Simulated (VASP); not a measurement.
## GaN: geometry relaxation (part 2 of 3)

GaN (F-43m, 2 atoms in the cell); Kohn-Sham DFT of a periodic cell, PBE, VASP PAW PBE potentials, recommended, no spin polarisation (VASP 6.6.1); cutoff 250 eV, 12×12×12 k-mesh, Gaussian smearing of 0.02 eV. The structure derives from a Materials Project entry.

Geometry of the input (Å; fractional positions):
```
-0.0000  2.1678  2.1678
2.1678  0.0000  2.1678
2.1678  2.1678  -0.0000
Ga 0.0000  0.0000  0.0000
N  0.7500  0.7500  0.7500
```

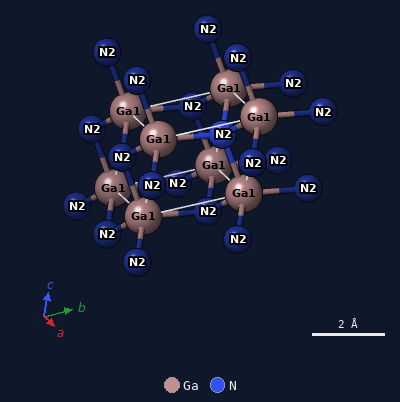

**Figure 1.** The geometry at step 2, counting from 0 (ball-and-stick view of the cell of the calculation, seen slightly off an axis; neighbours outside the cell are drawn fainter; atoms are numbered from 1 in the order of the input).

**Parts of OUTCAR, continued**
```
  FORCE on cell =-STRESS in cart. coord.  units (eV):
  Direction    XX          YY          ZZ          XY          YZ          ZX
  --------------------------------------------------------------------------------------
  -------------------------------------------------------------------------------------
  Total       -1.8048412     -1.8048412     -1.8048412      0.0000000     -0.0000000      0.0000000
  in kB     -141.9227130   -141.9227130   -141.9227130      0.0000000     -0.0000000      0.0000000
  external PRESSURE =    -141.9227130 kB  Pullay stress =       0.0000000 kB

 VOLUME and BASIS-vectors are now :
 -----------------------------------------------------------------------------
  energy-cutoff  :      250.00
  volume of cell :       20.38
      direct lattice vectors                 reciprocal lattice vectors
     0.000000000  2.167816721  2.167816721    -0.230646805  0.230646805  0.230646805
     2.167816721  0.000000000  2.167816721     0.230646805 -0.230646805  0.230646805
     2.167816721  2.167816721  0.000000000     0.230646805  0.230646805 -0.230646805

 POSITION                                       TOTAL-FORCE (eV/Angst)
 -----------------------------------------------------------------------------------
      0.00000      0.00000      0.00000        -0.000000      0.000000      0.000000
      3.25173      3.25173      3.25173         0.000000      0.000000     -0.000000
 -----------------------------------------------------------------------------------
    total drift:                               -0.000001     -0.000001     -0.000000

  FREE ENERGIE OF THE ION-ELECTRON SYSTEM (eV)
  ---------------------------------------------------
  free  energy   TOTEN  =       -11.8559269153 eV

  energy  without entropy=      -11.8559269153  energy(sigma->0) =      -11.85592692

--------------------------------------- Ionic step        2  -------------------------------------------

 number of electron      17.9999940 magnetization

------------------------ aborting loop because EDIFF is reached ----------------------------------------

  FORCE on cell =-STRESS in cart. coord.  units (eV):
  Direction    XX          YY          ZZ          XY          YZ          ZX
  --------------------------------------------------------------------------------------
  -------------------------------------------------------------------------------------
  Total        5.5007237      5.5007237      5.5007237      0.0000000      0.0000000      0.0000000
  in kB      494.3399507    494.3399507    494.3399507      0.0000000      0.0000000      0.0000000
  external PRESSURE =     494.3399507 kB  Pullay stress =       0.0000000 kB

 VOLUME and BASIS-vectors are now :
 -----------------------------------------------------------------------------
  energy-cutoff  :      250.00
  volume of cell :       17.83
      direct lattice vectors                 reciprocal lattice vectors
    -0.000000000  2.073440461  2.073440461    -0.241145096  0.241145096  0.241145096
     2.073440461 -0.000000000  2.073440461     0.241145096 -0.241145096  0.241145096
     2.073440461  2.073440461  0.000000000     0.241145096  0.241145096 -0.241145096

 POSITION                                       TOTAL-FORCE (eV/Angst)
 -----------------------------------------------------------------------------------
      2.07344      2.07344      0.00000         0.000000     -0.000000     -0.000000
      3.11016      3.11016      3.11016        -0.000000      0.000000      0.000000
 -----------------------------------------------------------------------------------
    total drift:                                0.000018      0.000018      0.000008

  FREE ENERGIE OF THE ION-ELECTRON SYSTEM (eV)
  ---------------------------------------------------
  free  energy   TOTEN  =       -11.6149652644 eV

  energy  without entropy=      -11.6149652644  energy(sigma->0) =      -11.61496526

--------------------------------------- Ionic step        3  -------------------------------------------

 number of electron      18.0000066 magnetization

------------------------ aborting loop because EDIFF is reached ----------------------------------------

  FORCE on cell =-STRESS in cart. coord.  units (eV):
  Direction    XX          YY          ZZ          XY          YZ          ZX
  --------------------------------------------------------------------------------------
  -------------------------------------------------------------------------------------
  Total       -0.0720267     -0.0720267     -0.0720267     -0.0000000      0.0000000      0.0000000
  in kB       -5.8505320     -5.8505320     -5.8505320     -0.0000000      0.0000000      0.0000000
  external PRESSURE =      -5.8505320 kB  Pullay stress =       0.0000000 kB

 VOLUME and BASIS-vectors are now :
 -----------------------------------------------------------------------------
  energy-cutoff  :      250.00
  volume of cell :       19.72
      direct lattice vectors                 reciprocal lattice vectors
    -0.000000000  2.144501048  2.144501048    -0.233154468  0.233154468  0.233154468
     2.144501048 -0.000000000  2.144501048     0.233154468 -0.233154468  0.233154468
     2.144501048  2.144501048  0.000000000     0.233154468  0.233154468 -0.233154468

 POSITION                                       TOTAL-FORCE (eV/Angst)
 -----------------------------------------------------------------------------------
      0.00000      0.00000      0.00000        -0.000000     -0.000000     -0.000000
      3.21675      3.21675      3.21675         0.000000      0.000000      0.000000
 -----------------------------------------------------------------------------------
    total drift:                                0.000005      0.000005      0.000003

  FREE ENERGIE OF THE ION-ELECTRON SYSTEM (eV)
  ---------------------------------------------------
  free  energy   TOTEN  =       -11.8864399707 eV

  energy  without entropy=      -11.8864399707  energy(sigma->0) =      -11.88643997

--------------------------------------- Ionic step        4  -------------------------------------------

 number of electron      18.0000063 magnetization

------------------------ aborting loop because EDIFF is reached ----------------------------------------

  FORCE on cell =-STRESS in cart. coord.  units (eV):
  Direction    XX          YY          ZZ          XY          YZ          ZX
  --------------------------------------------------------------------------------------
  -------------------------------------------------------------------------------------
  Total       -0.0060626     -0.0060626     -0.0060626     -0.0000000      0.0000000     -0.0000000
  in kB       -0.4930833     -0.4930833     -0.4930833     -0.0000000      0.0000000     -0.0000000
  external PRESSURE =      -0.4930833 kB  Pullay stress =       0.0000000 kB

 VOLUME and BASIS-vectors are now :
 -----------------------------------------------------------------------------
  energy-cutoff  :      250.00
  volume of cell :       19.70
      direct lattice vectors                 reciprocal lattice vectors
    -0.000000000  2.143582604  2.143582604    -0.233254365  0.233254365  0.233254365
     2.143582604 -0.000000000  2.143582604     0.233254365 -0.233254365  0.233254365
     2.143582604  2.143582604  0.000000000     0.233254365  0.233254365 -0.233254365

 POSITION                                       TOTAL-FORCE (eV/Angst)
 -----------------------------------------------------------------------------------
      2.14358      2.14358      0.00000        -0.000000     -0.000000      0.000000
      3.21537      3.21537      3.21537         0.000000      0.000000     -0.000000
 -----------------------------------------------------------------------------------
    total drift:                                0.000003      0.000003      0.000002

  FREE ENERGIE OF THE ION-ELECTRON SYSTEM (eV)
  ---------------------------------------------------
  free  energy   TOTEN  =       -11.8864906768 eV

  energy  without entropy=      -11.8864906768  energy(sigma->0) =      -11.88649068

--------------------------------------- Ionic step        5  -------------------------------------------

 number of electron      18.0000062 magnetization

------------------------ aborting loop because EDIFF is reached ----------------------------------------

  FORCE on cell =-STRESS in cart. coord.  units (eV):
  Direction    XX          YY          ZZ          XY          YZ          ZX
  --------------------------------------------------------------------------------------
  -------------------------------------------------------------------------------------
  Total        0.0314448      0.0314448      0.0314448      0.0000000      0.0000000      0.0000000
  in kB        2.5591915      2.5591915      2.5591915      0.0000000      0.0000000      0.0000000
  external PRESSURE =       2.5591915 kB  Pullay stress =       0.0000000 kB

 VOLUME and BASIS-vectors are now :
 -----------------------------------------------------------------------------
  energy-cutoff  :      250.00
  volume of cell :       19.69
      direct lattice vectors                 reciprocal lattice vectors
    -0.000000000  2.143097921  2.143097921    -0.233307118  0.233307118  0.233307118
     2.143097921 -0.000000000  2.143097921     0.233307118 -0.233307118  0.233307118
     2.143097921  2.143097921  0.000000000     0.233307118  0.233307118 -0.233307118

 POSITION                                       TOTAL-FORCE (eV/Angst)
 -----------------------------------------------------------------------------------
      0.00000      0.00000      0.00000         0.000000      0.000000      0.000000
      3.21465      3.21465      3.21465        -0.000000     -0.000000     -0.000000
 -----------------------------------------------------------------------------------
    total drift:                                0.000004      0.000004      0.000002

  FREE ENERGIE OF THE ION-ELECTRON SYSTEM (eV)
  ---------------------------------------------------
  free  energy   TOTEN  =       -11.8864817786 eV

  energy  without entropy=      -11.8864817786  energy(sigma->0) =      -11.88648178

--------------------------------------- Ionic step        6  -------------------------------------------

 number of electron      18.0000066 magnetization

------------------------ aborting loop because EDIFF is reached ----------------------------------------

  FORCE on cell =-STRESS in cart. coord.  units (eV):
  Direction    XX          YY          ZZ          XY          YZ          ZX
  --------------------------------------------------------------------------------------
  -------------------------------------------------------------------------------------
  Total       -0.0697321     -0.0697321     -0.0697321     -0.0000000     -0.0000000      0.0000000
  in kB       -5.6642896     -5.6642896     -5.6642896     -0.0000000     -0.0000000      0.0000000
  external PRESSURE =      -5.6642896 kB  Pullay stress =       0.0000000 kB

 VOLUME and BASIS-vectors are now :
 -----------------------------------------------------------------------------
  energy-cutoff  :      250.00
  volume of cell :       19.72
      direct lattice vectors                 reciprocal lattice vectors
    -0.000000000  2.144483485  2.144483485    -0.233156377  0.233156377  0.233156377
     2.144483485  0.000000000  2.144483485     0.233156377 -0.233156377  0.233156377
     2.144483485  2.144483485  0.000000000     0.233156377  0.233156377 -0.233156377

 POSITION                                       TOTAL-FORCE (eV/Angst)
 -----------------------------------------------------------------------------------
      0.00000      0.00000      0.00000         0.000000      0.000000      0.000000
      3.21673      3.21673      3.21673        -0.000000     -0.000000     -0.000000
 -----------------------------------------------------------------------------------
    total drift:                                0.000004      0.000004      0.000002

  FREE ENERGIE OF THE ION-ELECTRON SYSTEM (eV)
  ---------------------------------------------------
  free  energy   TOTEN  =       -11.8864418141 eV

  energy  without entropy=      -11.8864418141  energy(sigma->0) =      -11.88644181

--------------------------------------- Ionic step        7  -------------------------------------------

 number of electron      18.0000063 magnetization

 Free energy of the ion-electron system (eV)
  ---------------------------------------------------
  ext. energy  EPLUGINS =         0.00000000
  ---------------------------------------------------
  free energy    TOTEN  =       -11.88649090 eV

  energy without entropy =      -11.88649090  energy(sigma->0) =      -11.88649090

 E-fermi :   7.3305     XC(G=0): -12.4999

 val. band max:        7.2435681975   @ k =   0.0000   0.0000   0.0000
 cond. band min:       9.5635270663   @ k =   0.0000   0.0000   0.0000
 fundamental gap:      2.3199588688
 Fermi energy:         7.3305398385

 k-point     1 :       0.0000    0.0000    0.0000
  band No.  band energies     occupation
      1     -10.4603      2.00000
      2      -6.6060      2.00000
      3      -6.6060      2.00000
      4      -6.6060      2.00000
      5      -6.1017      2.00000
      6      -6.1017      2.00000
      7       7.2436      2.00000
      8       7.2436      2.00000
      9       7.2436      2.00000
     10       9.5635      0.00000
     11      18.3510      0.00000
     12      18.3510      0.00000
     13      18.3510      0.00000

 k-point     2 :       0.0833    0.0000    0.0000
  band No.  band energies     occupation
      1     -10.3621      2.00000
      2      -6.5929      2.00000
      3      -6.5929      2.00000
      4      -6.5896      2.00000
      5      -6.1036      2.00000
      6      -6.1036      2.00000
      7       6.3502      2.00000
      8       7.1401      2.00000
      9       7.1401      2.00000
     10      10.2066      0.00000
     11      17.9997      0.00000
     12      18.4974      0.00000
     13      18.4974      0.00000

 k-point     3 :       0.1667    0.0000    0.0000
  band No.  band energies     occupation
      1     -10.0888      2.00000
      2      -6.5549      2.00000
      3      -6.5549      2.00000
      4      -6.5085      2.00000
      5      -6.1036      2.00000
      6      -6.1036      2.00000
      7       4.7431      2.00000
      8       6.9023      2.00000
      9       6.9023      2.00000
     10      11.2050      0.00000
     11      17.3373      0.00000
     12      18.7836      0.00000
     13      18.7837      0.00000

 k-point     4 :       0.2500    0.0000    0.0000
  band No.  band energies     occupation
      1      -9.7147      2.00000
      2      -6.5140      2.00000
      3      -6.5140      2.00000
      4      -6.3003      2.00000
      5      -6.0957      2.00000
      6      -6.0957      2.00000
      7       2.8664      2.00000
      8       6.5863      2.00000
      9       6.5864      2.00000
     10      11.9666      0.00000
     11      16.8134      0.00000
     12      18.8599      0.00000
     13      18.8599      0.00000

 k-point     5 :       0.3333    0.0000    0.0000
  band No.  band energies     occupation
      1      -9.3615      2.00000
      2      -6.4854      2.00000
      3      -6.4854      2.00000
      4      -6.0721      2.00000
      5      -6.0721      2.00000
      6      -5.8732      2.00000
      7       1.0830      2.00000
      8       6.2782      2.00000
      9       6.2782      2.00000
     10      12.4351      0.00000
     11      16.6249      0.00000
     12      18.6333      0.00000
     13      18.6333      0.00000

 [... the levels of 18 k-points are left out ...]

 k-point    24 :      -0.4167    0.1667    0.0000
  band No.  band energies     occupation
      1      -8.9479      2.00000
      2      -6.4664      2.00000
      3      -6.3931      2.00000
      4      -6.1107      2.00000
      5      -6.0522      2.00000
      6      -4.7235      2.00000
      7      -0.4986      2.00000
      8       4.2266      2.00000
      9       5.6225      2.00000
     10      14.0426      0.00000
     11      15.1956      0.00000
     12      18.6194      0.00000
     13      19.2298      0.00000

 [... further k-points ...]

------------------------ aborting loop because EDIFF is reached ----------------------------------------

  FORCE on cell =-STRESS in cart. coord.  units (eV):
  Direction    XX          YY          ZZ          XY          YZ          ZX
  --------------------------------------------------------------------------------------
  -------------------------------------------------------------------------------------
  Total        0.0005750      0.0005750      0.0005750     -0.0000000      0.0000000     -0.0000000
  in kB        0.0467675      0.0467675      0.0467675     -0.0000000      0.0000000     -0.0000000
  external PRESSURE =       0.0467675 kB  Pullay stress =       0.0000000 kB

 VOLUME and BASIS-vectors are now :
 -----------------------------------------------------------------------------
  energy-cutoff  :      250.00
  volume of cell :       19.70
      direct lattice vectors                 reciprocal lattice vectors
    -0.000000000  2.143503678  2.143503678    -0.233262954  0.233262954  0.233262954
     2.143503678 -0.000000000  2.143503678     0.233262954 -0.233262954  0.233262954
     2.143503678  2.143503678  0.000000000     0.233262954  0.233262954 -0.233262954

 POSITION                                       TOTAL-FORCE (eV/Angst)
 -----------------------------------------------------------------------------------
      0.00000      0.00000      0.00000         0.000000      0.000000      0.000000
      3.21526      3.21526      3.21526        -0.000000     -0.000000     -0.000000
 -----------------------------------------------------------------------------------
    total drift:                                0.000003      0.000003      0.000002

  FREE ENERGIE OF THE ION-ELECTRON SYSTEM (eV)
  ---------------------------------------------------
  free  energy   TOTEN  =       -11.8864909029 eV

  energy  without entropy=      -11.8864909029  energy(sigma->0) =      -11.88649090

 reached required accuracy - stopping structural energy minimisation
```

**CONTCAR**
```
GaN
   1.00000000000000
    -0.0000000000000000    2.1435036779079057    2.1435036779079057
     2.1435036779079057   -0.0000000000000000    2.1435036779079057
     2.1435036779079057    2.1435036779079057    0.0000000000000000
  Ga              N
     1     1
Direct
     0.0000000000000000    0.0000000000000000    0.0000000000000000
     0.7500000000000000    0.7500000000000000    0.7500000000000000

  0.00000000E+00  0.00000000E+00  0.00000000E+00
  0.00000000E+00  0.00000000E+00  0.00000000E+00
```

**Trajectory as extended XYZ (Å, eV, eV/Å), 7 frames, from step=0 to step=6**
```
2
Lattice="0.0000 2.1678 2.1678 2.1678 0.0000 2.1678 2.1678 2.1678 0.0000" Properties=species:S:1:pos:R:3:forces:R:3 step=0 energy=-11.85593
Ga    0.0000    0.0000    0.0000    0.0000   0.0000   0.0000
N     3.2517    3.2517    3.2517    0.0000   0.0000   0.0000
2
Lattice="-0.0000 2.0734 2.0734 2.0734 -0.0000 2.0734 2.0734 2.0734 0.0000" Properties=species:S:1:pos:R:3:forces:R:3 step=1 energy=-11.61497
Ga    2.0734    2.0734    0.0000    0.0000   0.0000   0.0000
N     3.1102    3.1102    3.1102    0.0000   0.0000   0.0000
2
Lattice="-0.0000 2.1445 2.1445 2.1445 -0.0000 2.1445 2.1445 2.1445 0.0000" Properties=species:S:1:pos:R:3:forces:R:3 step=2 energy=-11.88644
Ga    0.0000    0.0000    0.0000    0.0000   0.0000   0.0000
N     3.2168    3.2168    3.2168    0.0000   0.0000   0.0000
2
Lattice="-0.0000 2.1436 2.1436 2.1436 -0.0000 2.1436 2.1436 2.1436 0.0000" Properties=species:S:1:pos:R:3:forces:R:3 step=3 energy=-11.88649
Ga    2.1436    2.1436    0.0000    0.0000   0.0000   0.0000
N     3.2154    3.2154    3.2154    0.0000   0.0000   0.0000
2
Lattice="-0.0000 2.1431 2.1431 2.1431 -0.0000 2.1431 2.1431 2.1431 0.0000" Properties=species:S:1:pos:R:3:forces:R:3 step=4 energy=-11.88648
Ga    0.0000    0.0000    0.0000    0.0000   0.0000   0.0000
N     3.2146    3.2146    3.2146    0.0000   0.0000   0.0000
```

(Continued in part 3 of 3.)

The PBE cell relaxation behind this (2 atoms in its input) took 33 s on one MPI rank of AMD EPYC 7R13 (Zen 3). Launch command: `mpirun -np 1 vasp_std > vasp.out`. The host was shared with other jobs.

Follow-up:

There is a fault in the input of the VASP run above. ENCUT = 250 eV lies below the default cutoff (ENMAX) of the N potential. An incomplete basis shows most in the stress, where it acts as a false pressure (Pulay stress), and so also in a relaxed cell. The usual choice for stresses is about 1.3 times the largest ENMAX.

The run was repeated with this line in the INCAR, and nothing else changed:

```
ENCUT = 520
```

|  | first run | second run |
| --- | --- | --- |
| relaxed volume per atom (Å³) | 9.85 | 11.75 |
| relaxed length of the first cell vector (Å) | 3.031 | 3.215 |
| gap on the k mesh (eV) | 2.32 | 1.56 |

With the change the relaxed volume per atom grows by 1.90 Å³ (19 %) and the gap falls by 0.76 eV. As far as this setting goes, the second run's values are the better ones. But the second run ends far from its input cell, whose plane waves it kept, so it should be relaxed again from there. The other settings and the input cell are as before, and weren't tested. The table's cell vectors are those of the input file, which needn't be the axes named or drawn above.

Both runs used VASP 6.6.1, the later one in a build with local bug fixes that don't change this comparison. The second took 84 s on one core of an Intel Xeon 6975P-C, on a shared host.
